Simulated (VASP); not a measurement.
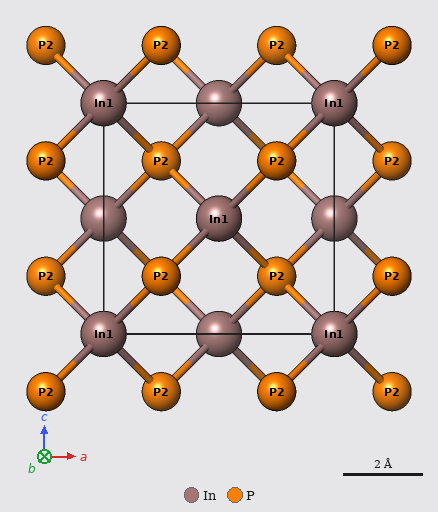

This is the input geometry for a relaxation of a crystal of InP (set up in F-43m). Style: ball-and-stick. Shown: the conventional cell (4 times the calculation's cell), along the b axis. Lengths and directions refer to the drawn axes.

The run lets cell and atoms move.

All numbers below come from Kohn-Sham DFT of a periodic cell, PBE, VASP PAW PBE potentials, recommended (VASP 6.6.1).

Input file:
```
PREC     = Accurate       # precision mode
ENCUT    = 200            # plane-wave cutoff, eV
EDIFF    = 1E-7           # SCF threshold, eV
ISMEAR   = 0              # smearing method
SIGMA    = 0.02           # smearing width, eV
LREAL    = False          # projectors in reciprocal space
LASPH    = True           # aspherical terms in the spheres
NELM     = 100            # most SCF steps
ALGO     = Fast           # electronic algorithm
ISIF     = 3              # what is computed and relaxed
LWAVE    = False          # write WAVECAR
LCHARG   = False          # write CHGCAR
GGA      = PE             # functional
IBRION   = 2              # ionic algorithm
NSW      = 80             # ionic steps
EDIFFG   = -0.002         # ionic threshold
```

Launched with:
```bash
cat potpaw_PBE.64/In_d/POTCAR potpaw_PBE.64/P/POTCAR > POTCAR
mpirun -np 1 vasp_std > vasp.out
```

The structure:
```
In P
1.0
     0.00000    2.93050    2.93050
     2.93050    0.00000    2.93050
     2.93050    2.93050    0.00000
In P
1 1
Direct
  0.00000 0.00000 0.00000
  0.25000 0.25000 0.25000
```

**What does the optimiser find from here?**

After 5 geometry steps the energy has fallen by 73.3 meV per cell of the calculation. All forces vanish by symmetry, so only the cell relaxes. The pressure goes from −8.41 to 0.00 GPa. The atoms keep their places relative to the cell (all moves are under 0.005 Å). The drawn cell changes as follows: a = b = c 5.861 → 5.752 Å (−1.9 %); the volume changes by −5.5 %. Among the contacts that change: In1–P2 2.538 → 2.491 Å. The space group stays F-43m (No. 216). At step 1 the optimiser overshot: the energy rose above the start, and later steps came back.

The end point in the same view:

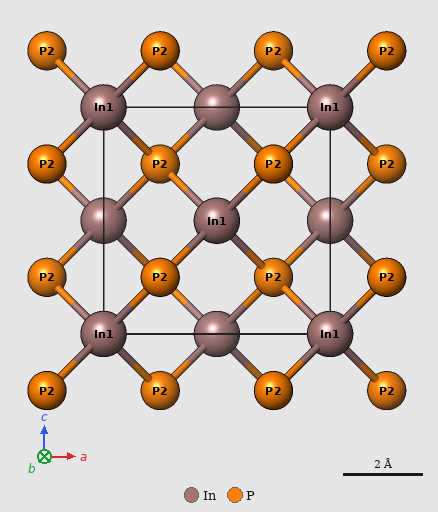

Cost: the PBE cell relaxation behind this (2 atoms in its input) took 40 s of wall time on one MPI rank of AMD EPYC 7R13 (Zen 3). The host was shared with other jobs.

A second look at the settings:

A setting needs another look in the VASP run above. ENCUT = 200 eV lies below the default cutoff (ENMAX) of the P potential. An incomplete basis shows most in the stress, where it acts as a false pressure (Pulay stress), and so also in a relaxed cell. The usual choice for stresses is about 1.3 times the largest ENMAX.

The run was repeated with this line in the INCAR, all else as before:

```
ENCUT = 340
```

|  | first run | second run |
| --- | --- | --- |
| relaxed volume per atom (Å³) | 23.79 | 26.30 |
| relaxed length of the first cell vector (Å) | 4.067 | 4.206 |
| gap on the k mesh (eV) | 1.01 | 0.47 |

With the change the relaxed volume per atom grows by 2.51 Å³ (11 %) and the gap falls by 0.54 eV. As far as this setting goes, the second run's values are the better ones. The other settings and the input cell are as before, and weren't tested. The table's cell vectors are those of the input file, which needn't be the axes named or drawn above.

Both runs used VASP 6.6.1, the later one in a build with local bug fixes that don't change this comparison. The second took 40 s on one core of an Intel Xeon 6975P-C, on a shared host.
